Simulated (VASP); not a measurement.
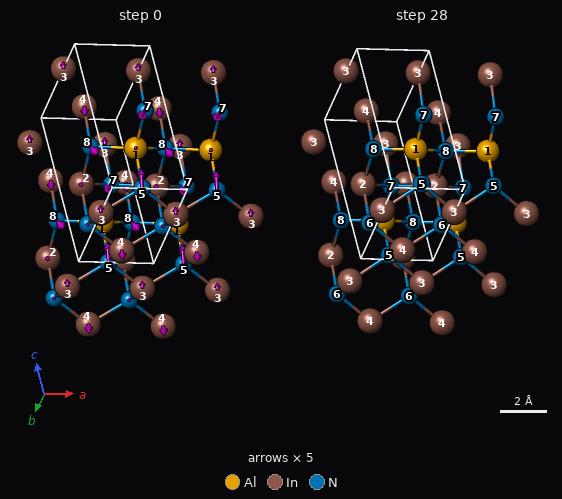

The structure of a crystal of AlIn₃N₄ (a generated structure, set up in Cm) before (left) and after (right) a relaxation, at one scale. The purple arrows give the displacements (the part carried along by the change of the cell is left out), 5 times their true length.

Style: ball-and-stick. Shown: the cell of the calculation, repeated 2 × 2 × 1 with one cell outlined, from a free direction.

The run lets cell and atoms move.

Theory: VASP 6.6.1, Kohn-Sham DFT of a periodic cell, LDA, VASP PAW LDA potentials, recommended.

Input file:
```
SYSTEM = AlIn3N4
  PREC = Accurate
  ENCUT = 300
  EDIFF = 1E-6
  ISMEAR = 0
  SIGMA = 0.02
  LREAL = .False.
  LASPH = .True.
  NELM = 100
  ALGO = Normal
  ISIF = 3
  LWAVE = .False.
  LCHARG = .False.
  IBRION = 2
  NSW = 40
  EDIFFG = -0.01
  KPAR = 2
```

Run as
```bash
cat potpaw_LDA.64/Al/POTCAR potpaw_LDA.64/In_d/POTCAR potpaw_LDA.64/N/POTCAR > POTCAR
mpirun -np 2 vasp_std > vasp.out
```

### Describe what moved and what it gained.

The atom that moves furthest relative to the cell is N8 (0.22 Å roughly along [−1 −3 −2]). Largest moves by element: N 0.22 Å, In 0.10 Å, Al 0.02 Å. Cell: a 3.443 → 3.310 Å (−3.9 %), b 5.964 → 5.753 Å (−3.5 %), c 6.539 → 6.322 Å (−3.3 %), α 117.1° → 116.8°. Volume −10.1 %. Some distances before and after: Al1–N5 2.107 → 1.853 Å, Al1–N7 2.099 → 1.862 Å, Al1–N8 2.099 → 1.922 Å, In2–N6 2.107 → 2.053 Å. Among the angles between lasting bonds that change: N5–In4–N8 108.7° → 120.8°, In2–N8–In4 108.7° → 98.8°, Al1–N5–In4 108.7° → 118.0°. The space group stays Cm (No. 8). The energy falls by 197 meV per atom in 28 geometry steps. Largest force component: 2.4 eV/Å at the start, 0.0082 eV/Å at the end. The pressure goes from −18.58 to 0.02 GPa. At step 1 the optimiser overshot: the energy rose above the start, and later steps came back. The volume changes by over a tenth within one run on a fixed set of plane waves, so the end point should be relaxed again from the new cell.

Cost: the LDA cell relaxation behind this (8 atoms in its input) took 3.3 min of wall time on 2 MPI ranks of Intel Xeon Platinum 8559C (Emerald Rapids). The host was shared, so the time is rough.

Follow-up:

A setting needs another look in the VASP run above. ENCUT = 300 eV lies below the default cutoff (ENMAX) of the N potential. An incomplete basis shows most in the stress, where it acts as a false pressure (Pulay stress), and so also in a relaxed cell. The usual choice for stresses is about 1.3 times the largest ENMAX.

The run was repeated with this line in the INCAR, all else as before:

```
ENCUT = 520
```

|  | first run | second run |
| --- | --- | --- |
| relaxed volume per atom (Å³) | 12.84 | 13.77 |
| relaxed length of the first cell vector (Å) | 3.310 | 3.391 |
| relaxed length of the second cell vector (Å) | 5.753 | 5.888 |
| relaxed length of the third cell vector (Å) | 6.322 | 6.468 |
| gap on the k mesh (eV) | 0.65 | 0.49 |

With the change the relaxed volume per atom grows by 0.93 Å³ (7.2 %) and the gap falls by 0.16 eV. As far as this setting goes, the second run's values are the better ones. The other settings and the input cell are as before, and weren't tested.

Both runs used VASP 6.6.1, the later one in a build with local bug fixes that don't change this comparison. The second took 12 min on one core of an Intel Xeon 6975P-C, on a shared host.
